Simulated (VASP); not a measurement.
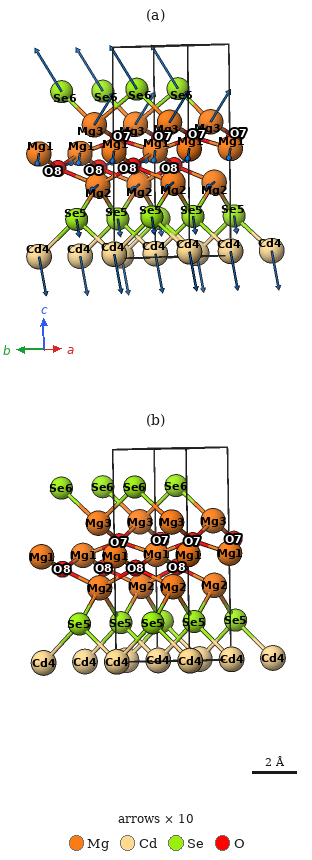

The structure of a crystal of Mg3CdSe2O2 (a generated structure, set up in P1) before (top) and after (bottom) a relaxation, at one scale. The blue arrows give the displacements (the part carried along by the change of the cell is left out), magnified 10 times.

A ball-and-stick model of the cell of the calculation, reduced to other axes, repeated 2 × 2 × 1 with one cell outlined, seen from a free direction. Lengths and directions refer to the drawn axes.

The run lets cell and atoms move.

The calculation used Kohn-Sham DFT of a periodic cell, PBE, VASP PAW PBE potentials, recommended in VASP.

Input file:
```
SYSTEM = Mg3CdSe2O2
  PREC = Normal
  ENCUT = 520
  EDIFF = 1E-5
  ISMEAR = 0
  SIGMA = 0.05
  LREAL = Auto
  LASPH = .True.
  NELM = 80
  ALGO = Fast
  ISIF = 3
  LWAVE = .False.
  LCHARG = .False.
  GGA = PE
  IBRION = 2
  NSW = 110
  EDIFFG = -0.03
  ISYM = 0
```

Launched with:
```bash
cat potpaw_PBE.64/Mg/POTCAR potpaw_PBE.64/Cd/POTCAR potpaw_PBE.64/Se/POTCAR potpaw_PBE.64/O/POTCAR > POTCAR
mpirun -np 1 vasp_std > vasp.out
```

Question: Describe what moved and what it gained.

Answer: The atom that moves furthest relative to the cell is Se6 (0.24 Å roughly along [−1 1 1]). By element the largest moves are Se 0.24 Å, O 0.23 Å, Mg 0.20 Å, Cd 0.19 Å. The volume changes by +0.1 %, with a 3.825 → 3.890 Å (+1.7 %), b 3.975 → 3.887 Å (−2.2 %), c 9.755 → 9.812 Å (+0.6 %), α 91.8° → 90.1°, β 91.0° → 89.8°, γ 90.7° → 90.0°. Among the contacts that change: Cd4–Se6 2.953 → 2.628 Å, Mg1–O8 1.753 → 2.038 Å, Mg1–O8 (another image) 2.317 → 2.037 Å, Mg3–Se6 2.320 → 2.546 Å. Among the angles between lasting bonds that change: Mg1–O8–Mg2 111.6° → 97.2°, Se6–Cd4–Se6 83.2° → 95.4°, Cd4–Se6–Cd4 83.2° → 95.4°. The space group stays P1 (No. 1). Over 18 geometry steps the energy falls by 180 meV per atom. Largest force component: 4.2 eV/Å at the start, 0.019 eV/Å at the end. The pressure goes from 3.64 to 0.01 GPa. It ran on 1 thread of Intel(R) Xeon(R) Platinum 8375C CPU @ 2.90GHz (Ice Lake), on a shared host.

The PBE cell relaxation behind this (8 atoms in its input) took 5.9 min of wall time on one MPI rank of Intel Xeon Platinum 8375C (Ice Lake). The machine was shared with other jobs.

A second look at the settings:

There is a warning in the output of the VASP run above:

```
You have a (more or less) 'small supercell' and for smaller cells
it is recommended to use the reciprocal-space projection scheme!
The real-space optimization is not efficient for small cells and it
is also less accurate ...
Therefore, set LREAL=.FALSE. in the INCAR file.
```

LREAL = Auto evaluates the projectors on a real-space grid. That approximation is meant to save time in large cells, and LREAL = .FALSE. avoids its error.

The run was repeated with this line in the INCAR, all else as before:

```
LREAL = .FALSE.
```

The warning no longer appears.

|  | first run | second run |
| --- | --- | --- |
| relaxed length of the first cell vector (Å) | 3.887 | 3.888 |
| relaxed length of the second cell vector (Å) | 3.890 | 3.889 |
| relaxed length of the third cell vector (Å) | 9.812 | 9.810 |

Here the values hardly move, which could only be known by checking. The table's cell vectors are those of the input file, which needn't be the axes named or drawn above.

Both runs used VASP 6.6.1, the later one in a build with local bug fixes. The second took 6.1 min on one core of an Intel Xeon 6975P-C, on a shared host.
